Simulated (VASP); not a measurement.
## Geometry relaxation of NaTaO$_{2}$ (part 4 of 4)

NaTaO$_{2}$ (P1, 8 atoms in the cell); Kohn-Sham DFT of a periodic cell, PBE, VASP PAW PBE potentials, recommended, no spin polarisation (VASP 6.6.1); cutoff 520 eV, 4×7×7 k-mesh, Gaussian smearing of 0.05 eV. The structure was built on a prototype by a generator; it need not be a known phase.

Geometry of the input (Å; fractional positions):
```
3.1024  1.6101  11.4971
-1.4533  0.7771  5.7282
0.0248  -1.8156  5.7719
Na 0.0874  0.1853  0.1720
Na 0.5950  0.1465  0.1681
Ta 0.4989  0.9881  0.0007
Ta 0.0019  0.0265  0.9925
O  0.3163  0.6003  0.5599
O  0.7940  0.5976  0.6007
O  0.3780  0.6847  0.7806
O  0.8818  0.7392  0.7168
```

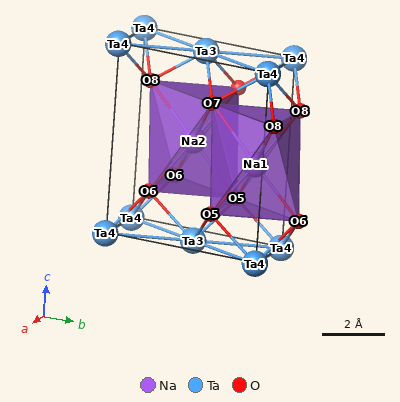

The geometry at step 11, counting from 0 (polyhedral view of the reduced cell, seen slightly off an axis; polyhedra are completed across the faces of the cell; atoms are numbered from 1 in the order of the input).

Trajectory as extended XYZ, continued
```
8
Lattice="2.9282 1.8599 12.2613 -1.5578 0.9343 6.1540 -0.0430 -1.7096 6.1192" Properties=species:S:1:pos:R:3:forces:R:3 step=1 energy=-62.58633
Na   -0.0351    0.0437    3.2592    0.1708   0.0560  -0.6500
Na    1.5054    0.9511    9.2285   -0.2450  -0.1047   0.4345
Ta    1.4584   -0.7238   12.3726   -0.0195  -0.4883  -2.0788
Ta   -1.5536   -0.7662   12.2162    0.0565   0.1439   2.0526
O    -0.0658    0.0692   10.8346    0.1802   0.2699   2.1313
O     1.4066    1.0283   17.0417   -0.2562   0.0319   1.0348
O    -0.0328    0.0739   13.6907   -0.3414   0.2996  -1.0733
O     1.3252    1.1068   19.8879    0.4545  -0.2081  -1.8511
8
Lattice="3.0204 1.7278 11.8572 -1.5026 0.8512 5.9288 -0.0072 -1.7656 5.9356" Properties=species:S:1:pos:R:3:forces:R:3 step=2 energy=-63.32924
Na   -0.0133    0.0060    3.1533    0.1586   0.0637  -0.4170
Na    1.5751    0.8536    8.9229   -0.1492  -0.0963   0.2750
Ta    0.0245   -0.0295   17.8142    0.1324  -0.3216  -0.1100
Ta   -0.0014   -1.7430    5.9741    0.3013  -0.0493   0.0271
O     0.0348    0.0098   10.5521   -0.0687  -0.2363   0.4066
O     1.5142    0.8291   16.4999    0.1277   0.1560   0.2011
O     0.0882   -0.1108   13.2073   -0.6515   0.7808  -0.0644
O     1.5117    0.8888   19.1613    0.1493  -0.2970  -0.3184
8
Lattice="3.0232 1.7236 11.8445 -1.5008 0.8486 5.9218 -0.0060 -1.7674 5.9298" Properties=species:S:1:pos:R:3:forces:R:3 step=3 energy=-63.33092
Na   -0.0126    0.0049    3.1499    0.1588   0.0641  -0.4107
Na    1.5772    0.8505    8.9133   -0.1464  -0.0978   0.2692
Ta    0.0284   -0.0370   17.7919    0.1437  -0.2972  -0.0088
Ta   -0.0016   -1.7444    5.9713    0.3246  -0.0576  -0.0702
O     0.0379    0.0080   10.5433   -0.0838  -0.2737   0.3254
O     1.5176    0.8229   16.4830    0.1433   0.1619   0.1689
O     0.0920   -0.1165   13.1922   -0.6603   0.7979  -0.0265
O     1.5176    0.8820   19.1386    0.1200  -0.2976  -0.2474
8
Lattice="2.8885 1.7315 11.8706 -1.4947 0.8651 5.9485 -0.0257 -1.6836 5.9346" Properties=species:S:1:pos:R:3:forces:R:3 step=4 energy=-63.48008
Na   -0.0195    0.0257    3.1398    0.1277   0.0490  -0.5174
Na    1.4884    0.8673    8.9453   -0.1649  -0.0410   0.1991
Ta   -0.0449    0.0605   17.8546   -0.0353  -0.1909  -0.2952
Ta   -1.4951   -0.8010   11.9036   -0.0512  -0.0277   0.6344
O    -0.0180    0.0459   10.5689    0.0175   0.0611   0.1365
O     1.4116    0.8976   16.5253   -0.0352   0.1069  -0.2695
O    -0.0014    0.0020   13.2294   -0.2521   0.3624   0.1910
O     1.3879    0.9490   19.1872    0.3935  -0.3197  -0.0789
8
Lattice="2.9133 1.7300 11.8658 -1.4958 0.8621 5.9436 -0.0221 -1.6991 5.9337" Properties=species:S:1:pos:R:3:forces:R:3 step=5 energy=-63.48904
Na   -0.0182    0.0219    3.1416    0.1431   0.0572  -0.5176
Na    1.5047    0.8642    8.9394   -0.1714  -0.0592   0.2277
Ta   -0.0314    0.0426   17.8431    0.0015  -0.2330  -0.2191
Ta   -1.4964   -0.8185   11.9017    0.0427  -0.0247   0.4890
O    -0.0077    0.0389   10.5641   -0.0107  -0.0113   0.1822
O     1.4311    0.8838   16.5175    0.0027   0.1228  -0.1785
O     0.0158   -0.0198   13.2226   -0.3395   0.4679   0.1338
O     1.4118    0.9367   19.1782    0.3316  -0.3198  -0.1175
8
Lattice="2.9226 1.7215 11.8981 -1.4951 0.8623 5.9577 -0.0155 -1.6967 5.9491" Properties=species:S:1:pos:R:3:forces:R:3 step=6 energy=-63.52979
Na   -0.0093    0.0243    3.1259    0.0898   0.0136  -0.3114
Na    1.5036    0.8566    8.9743   -0.1156   0.0074   0.1514
Ta   -0.0182    0.0304   17.8822   -0.0158   0.1188   0.0604
Ta   -1.4846   -0.8177   11.9490   -0.1057  -0.0777  -0.1761
O    -0.0019    0.0344   10.5988   -0.0404  -0.0560   0.1262
O     1.4442    0.8848   16.5539    0.0887   0.0459   0.1128
O     0.0067    0.0033   13.2627   -0.0659   0.1930   0.0418
O     1.4388    0.9162   19.2238    0.1648  -0.2451  -0.0049
8
Lattice="2.9263 1.7181 11.9109 -1.4948 0.8623 5.9634 -0.0129 -1.6957 5.9552" Properties=species:S:1:pos:R:3:forces:R:3 step=7 energy=-63.53350
Na   -0.0058    0.0252    3.1197    0.0727  -0.0011  -0.2397
Na    1.5031    0.8535    8.9881   -0.0970   0.0315   0.1305
Ta    0.0000    1.7213   11.9424   -0.0133   0.2563   0.1608
Ta   -1.4799   -0.8173   11.9678   -0.1571  -0.1026  -0.4365
O     0.0004    0.0327   10.6125   -0.0506  -0.0767   0.1032
O     1.4494    0.8851   16.5683    0.1163   0.0183   0.2215
O     0.0031    0.0125   13.2787    0.0327   0.0936   0.0185
O     1.4495    0.9081   19.2419    0.0962  -0.2193   0.0419
8
Lattice="2.9518 1.7097 11.9003 -1.4887 0.8572 5.9535 -0.0043 -1.7074 5.9507" Properties=species:S:1:pos:R:3:forces:R:3 step=8 energy=-63.55058
Na    0.0053    0.0228    3.0950    0.0613  -0.0217  -0.1443
Na    1.5127    0.8458    8.9903   -0.0664   0.0460   0.0971
Ta    0.0144    0.0113   17.8821   -0.1465   0.0678   0.1986
Ta   -1.4701   -0.8394   11.9417    0.1013   0.0363   0.0333
O     0.0139    0.0153   10.6088    0.0085  -0.0088  -0.0402
O     1.4843    0.8721   16.5581    0.0506  -0.0667  -0.0161
O     0.0169    0.0121   13.2676    0.0255  -0.0233  -0.0772
O     1.4930    0.8718   19.2219   -0.0343  -0.0297  -0.0512
8
Lattice="2.9551 1.7086 11.8990 -1.4879 0.8565 5.9522 -0.0032 -1.7089 5.9501" Properties=species:S:1:pos:R:3:forces:R:3 step=9 energy=-63.55088
Na    0.0068    0.0225    3.0918    0.0583  -0.0243  -0.1322
Na    1.5140    0.8448    8.9905   -0.0623   0.0478   0.0933
Ta    0.0180    0.0095   17.8801   -0.1628   0.0445   0.2016
Ta   -1.4689   -0.8423   11.9384    0.1346   0.0542   0.0902
O     0.0156    0.0130   10.6083    0.0160  -0.0011  -0.0591
O     1.4888    0.8704   16.5568    0.0424  -0.0773  -0.0459
O     0.0187    0.0120   13.2662    0.0234  -0.0352  -0.0867
O     1.4986    0.8671   19.2193   -0.0495  -0.0086  -0.0613
8
Lattice="2.9545 1.7068 11.8780 -1.4837 0.8535 5.9411 -0.0031 -1.7108 5.9401" Properties=species:S:1:pos:R:3:forces:R:3 step=10 energy=-63.55419
Na    0.0120    0.0208    3.0739    0.0351  -0.0355  -0.0536
Na    1.5091    0.8451    8.9821   -0.0305   0.0482   0.1084
Ta    0.0145    0.0078   17.8589    0.0873   0.0128  -0.2086
Ta   -1.4598   -0.8463   11.9178   -0.0529  -0.0325  -0.0536
O     0.0179    0.0081   10.5891    0.0116   0.0375  -0.0113
O     1.4945    0.8636   16.5274    0.0034  -0.0545  -0.0096
O     0.0207    0.0106   13.2398   -0.0141  -0.0392   0.1449
O     1.5021    0.8567   19.1824   -0.0400   0.0632   0.0835
8
Lattice="2.9546 1.7072 11.8827 -1.4847 0.8542 5.9436 -0.0031 -1.7103 5.9423" Properties=species:S:1:pos:R:3:forces:R:3 step=11 energy=-63.55450
Na    0.0108    0.0212    3.0779    0.0440  -0.0330  -0.0777
Na    1.5102    0.8450    8.9840   -0.0412   0.0498   0.1082
Ta    0.0153    0.0081   17.8637    0.0232   0.0218  -0.1090
Ta   -1.4619   -0.8454   11.9224   -0.0066  -0.0130  -0.0211
O     0.0174    0.0092   10.5935    0.0135   0.0283  -0.0235
O     1.4932    0.8651   16.5340    0.0133  -0.0615  -0.0188
O     0.0203    0.0109   13.2457   -0.0044  -0.0368   0.0918
O     1.5013    0.8591   19.1907   -0.0417   0.0445   0.0501
8
Lattice="2.9517 1.7092 11.8893 -1.4839 0.8541 5.9472 -0.0044 -1.7102 5.9456" Properties=species:S:1:pos:R:3:forces:R:3 step=12 energy=-63.55644
Na    0.0140    0.0197    3.0720    0.0217  -0.0308  -0.0368
Na    1.5048    0.8492    8.9964   -0.0172   0.0400   0.0595
Ta    0.0117    0.0116   17.8727    0.0712  -0.0332  -0.0289
Ta   -1.4611   -0.8455   11.9286   -0.0456  -0.0191   0.0012
O     0.0167    0.0106   10.5983   -0.0071   0.0227  -0.0094
O     1.4925    0.8633   16.5424    0.0023  -0.0062   0.0006
O     0.0183    0.0112   13.2563   -0.0032  -0.0147   0.0169
O     1.4968    0.8610   19.2027   -0.0222   0.0412  -0.0031
8
Lattice="2.9505 1.7101 11.8921 -1.4836 0.8541 5.9487 -0.0049 -1.7101 5.9470" Properties=species:S:1:pos:R:3:forces:R:3 step=13 energy=-63.55669
Na    0.0153    0.0190    3.0694    0.0144  -0.0306  -0.0236
Na    1.5025    0.8510    9.0017   -0.0094   0.0372   0.0417
Ta    0.0102    0.0132   17.8766    0.0896  -0.0546   0.0067
Ta   -1.4607   -0.8456   11.9313   -0.0611  -0.0196   0.0101
O     0.0165    0.0112   10.6004   -0.0150   0.0206  -0.0051
O     1.4921    0.8624   16.5461   -0.0007   0.0131   0.0092
O     0.0174    0.0113   13.2608   -0.0033  -0.0056  -0.0132
O     1.4949    0.8619   19.2078   -0.0146   0.0395  -0.0258
8
Lattice="2.9538 1.7076 11.8864 -1.4822 0.8535 5.9450 -0.0029 -1.7100 5.9440" Properties=species:S:1:pos:R:3:forces:R:3 step=14 energy=-63.55739
Na    0.0182    0.0166    3.0637    0.0098  -0.0190   0.0008
Na    1.5032    0.8523    9.0019   -0.0045   0.0254   0.0130
Ta    0.0190    0.0096   17.8669   -0.0609  -0.0454   0.0130
Ta   -1.4597   -0.8471   11.9248    0.0573   0.0318  -0.0156
O     0.0190    0.0113   10.5941    0.0041  -0.0157   0.0029
O     1.4975    0.8594   16.5376   -0.0022   0.0184  -0.0103
O     0.0209    0.0094   13.2542    0.0086  -0.0068  -0.0137
O     1.4991    0.8612   19.1971   -0.0121   0.0113   0.0099
8
Lattice="2.9536 1.7077 11.8867 -1.4823 0.8535 5.9452 -0.0030 -1.7100 5.9442" Properties=species:S:1:pos:R:3:forces:R:3 step=15 energy=-63.55739
Na    0.0181    0.0167    3.0640    0.0132  -0.0237  -0.0073
Na    1.5032    0.8522    9.0019   -0.0079   0.0314   0.0223
Ta    0.0185    0.0098   17.8674   -0.0425  -0.0486   0.0123
Ta   -1.4597   -0.8471   11.9252    0.0433   0.0263  -0.0135
O     0.0189    0.0113   10.5944    0.0023  -0.0112   0.0022
O     1.4972    0.8596   16.5381   -0.0013   0.0170  -0.0092
O     0.0207    0.0095   13.2546    0.0070  -0.0069  -0.0138
O     1.4989    0.8612   19.1977   -0.0142   0.0157   0.0071
8
Lattice="2.9589 1.7060 11.8869 -1.4818 0.8533 5.9445 -0.0009 -1.7111 5.9441" Properties=species:S:1:pos:R:3:forces:R:3 step=16 energy=-63.55766
Na    0.0205    0.0142    3.0617    0.0035  -0.0134   0.0067
Na    1.5055    0.8538    9.0051    0.0006   0.0190   0.0019
Ta    0.0235    0.0045   17.8673   -0.0100   0.0386  -0.0055
Ta   -1.4562   -0.8477   11.9238   -0.0049  -0.0090  -0.0082
O     0.0218    0.0101   10.5938    0.0130  -0.0323   0.0073
O     1.5032    0.8579   16.5374    0.0008   0.0119   0.0069
O     0.0247    0.0073   13.2536   -0.0006  -0.0112  -0.0035
O     1.5041    0.8603   19.1972   -0.0022  -0.0038  -0.0058
8
Lattice="2.9582 1.7062 11.8868 -1.4819 0.8533 5.9446 -0.0012 -1.7110 5.9441" Properties=species:S:1:pos:R:3:forces:R:3 step=17 energy=-63.55766
Na    0.0202    0.0146    3.0620    0.0091  -0.0204  -0.0004
Na    1.5052    0.8536    9.0047   -0.0035   0.0284   0.0111
Ta    0.0228    0.0052   17.8673   -0.0168   0.0192  -0.0017
Ta   -1.4567   -0.8476   11.9240    0.0051  -0.0020  -0.0098
O     0.0215    0.0102   10.5939    0.0112  -0.0291   0.0065
O     1.5024    0.8581   16.5375    0.0005   0.0134   0.0052
O     0.0242    0.0076   13.2537    0.0002  -0.0108  -0.0060
O     1.5035    0.8604   19.1973   -0.0058   0.0013  -0.0049
8
Lattice="2.9586 1.7061 11.8869 -1.4818 0.8533 5.9445 -0.0010 -1.7110 5.9441" Properties=species:S:1:pos:R:3:forces:R:3 step=18 energy=-63.55766
Na    0.0204    0.0144    3.0618    0.0032  -0.0126   0.0070
Na    1.5054    0.8537    9.0049    0.0011   0.0185   0.0019
Ta    0.0232    0.0048   17.8673   -0.0122   0.0325  -0.0039
Ta   -1.4565   -0.8476   11.9239   -0.0020  -0.0073  -0.0087
O     0.0217    0.0101   10.5938    0.0128  -0.0304   0.0075
O     1.5028    0.8580   16.5374    0.0002   0.0123   0.0070
O     0.0245    0.0075   13.2537    0.0001  -0.0109  -0.0049
O     1.5038    0.8604   19.1973   -0.0032  -0.0020  -0.0059
8
Lattice="2.9584 1.7061 11.8868 -1.4819 0.8533 5.9445 -0.0011 -1.7110 5.9441" Properties=species:S:1:pos:R:3:forces:R:3 step=19 energy=-63.55766
Na    0.0203    0.0145    3.0619    0.0068  -0.0175   0.0025
Na    1.5053    0.8536    9.0048   -0.0017   0.0244   0.0078
Ta    0.0230    0.0050   17.8673   -0.0151   0.0240  -0.0028
Ta   -1.4566   -0.8476   11.9240    0.0027  -0.0040  -0.0092
O     0.0216    0.0102   10.5938    0.0117  -0.0296   0.0070
O     1.5026    0.8580   16.5375    0.0008   0.0131   0.0055
O     0.0244    0.0075   13.2537    0.0001  -0.0112  -0.0057
O     1.5036    0.8604   19.1973   -0.0054   0.0007  -0.0051
8
Lattice="2.9593 1.7049 11.8824 -1.4808 0.8528 5.9420 -0.0002 -1.7108 5.9419" Properties=species:S:1:pos:R:3:forces:R:3 step=20 energy=-63.55776
Na    0.0217    0.0126    3.0598    0.0022  -0.0087   0.0058
Na    1.5055    0.8553    9.0033    0.0016   0.0121  -0.0072
Ta    0.0245    0.0039   17.8603    0.0200   0.0309  -0.0046
Ta   -1.4541   -0.8477   11.9184   -0.0296  -0.0123   0.0132
O     0.0234    0.0083   10.5899    0.0091  -0.0179  -0.0141
O     1.5046    0.8577   16.5312    0.0004   0.0056  -0.0103
O     0.0262    0.0061   13.2480   -0.0068  -0.0019   0.0150
O     1.5050    0.8599   19.1896    0.0032  -0.0078   0.0022
8
Lattice="2.9592 1.7051 11.8830 -1.4810 0.8529 5.9423 -0.0003 -1.7108 5.9422" Properties=species:S:1:pos:R:3:forces:R:3 step=21 energy=-63.55776
Na    0.0215    0.0128    3.0601    0.0074  -0.0178   0.0017
Na    1.5055    0.8551    9.0035   -0.0012   0.0237   0.0024
Ta    0.0243    0.0040   17.8613    0.0091   0.0281  -0.0037
Ta   -1.4545   -0.8477   11.9192   -0.0205  -0.0097   0.0053
O     0.0232    0.0086   10.5904    0.0104  -0.0227  -0.0097
O     1.5043    0.8578   16.5320    0.0010   0.0083  -0.0068
O     0.0259    0.0063   13.2488   -0.0058  -0.0050   0.0106
O     1.5048    0.8600   19.1906   -0.0003  -0.0049   0.0001
```

Summary

- outcome: converged
- space group (tolerance 0.01 Å): P1 (1) → Cc (9)
- electrons treated: 60
- free energy: −63.5578 eV
- Fermi energy: 6.176 eV
- gap on the k-point mesh: 1.53 eV
- pressure: 0.19 GPa
- final volume: 90.19 Å³
- largest force (length of the vector) at the end: 0.030 eV/Å
- final cell: a = 12.364 Å, b = 6.183 Å, c = 6.184 Å, α = 27.70°, β = 27.70°, γ = 27.71°
- hardware: 4 threads of Intel Xeon @ 2.50GHz (Skylake/Cascade Lake), 64 GiB of memory available, shared host
- wall time: 46 min (CPU time 3 h)
- peak memory: 0.44 GiB

Remarks

Spin–orbit coupling is left out, which matters for Ta.

Command line:

```sh
cat potpaw_PBE.64/Na_pv/POTCAR potpaw_PBE.64/Ta_pv/POTCAR potpaw_PBE.64/O/POTCAR > POTCAR
mpirun -np 4 vasp_std > vasp.out
```

Follow-up:

The output of the VASP run above holds a warning:

```
You have a (more or less) 'small supercell' and for smaller cells
it is recommended to use the reciprocal-space projection scheme!
The real-space optimization is not efficient for small cells and it
is also less accurate ...
Therefore, set LREAL=.FALSE. in the INCAR file.
```

LREAL = Auto evaluates the projectors on a real-space grid. That approximation is meant to save time in large cells, and LREAL = .FALSE. avoids its error.

The run was repeated with this line in the INCAR, and nothing else changed:

```
LREAL = .FALSE.
```

The warning no longer appears.

|  | first run | second run |
| --- | --- | --- |
| energy per atom, σ → 0 (eV) | -7.9447 | -7.9446 |
| relaxed volume per atom (Å³) | 11.27 | 11.28 |
| relaxed length of the first cell vector (Å) | 12.364 | 12.365 |
| relaxed length of the second cell vector (Å) | 6.183 | 6.184 |
| relaxed length of the third cell vector (Å) | 6.184 | 6.184 |
| gap on the k mesh (eV) | 1.53 | 1.53 |

Here the values hardly move, which could only be known by checking.

Both runs used VASP 6.6.1, the later one in a build with local bug fixes. The second took 51 min on one core of an Intel Xeon 6975P-C, on a shared host.
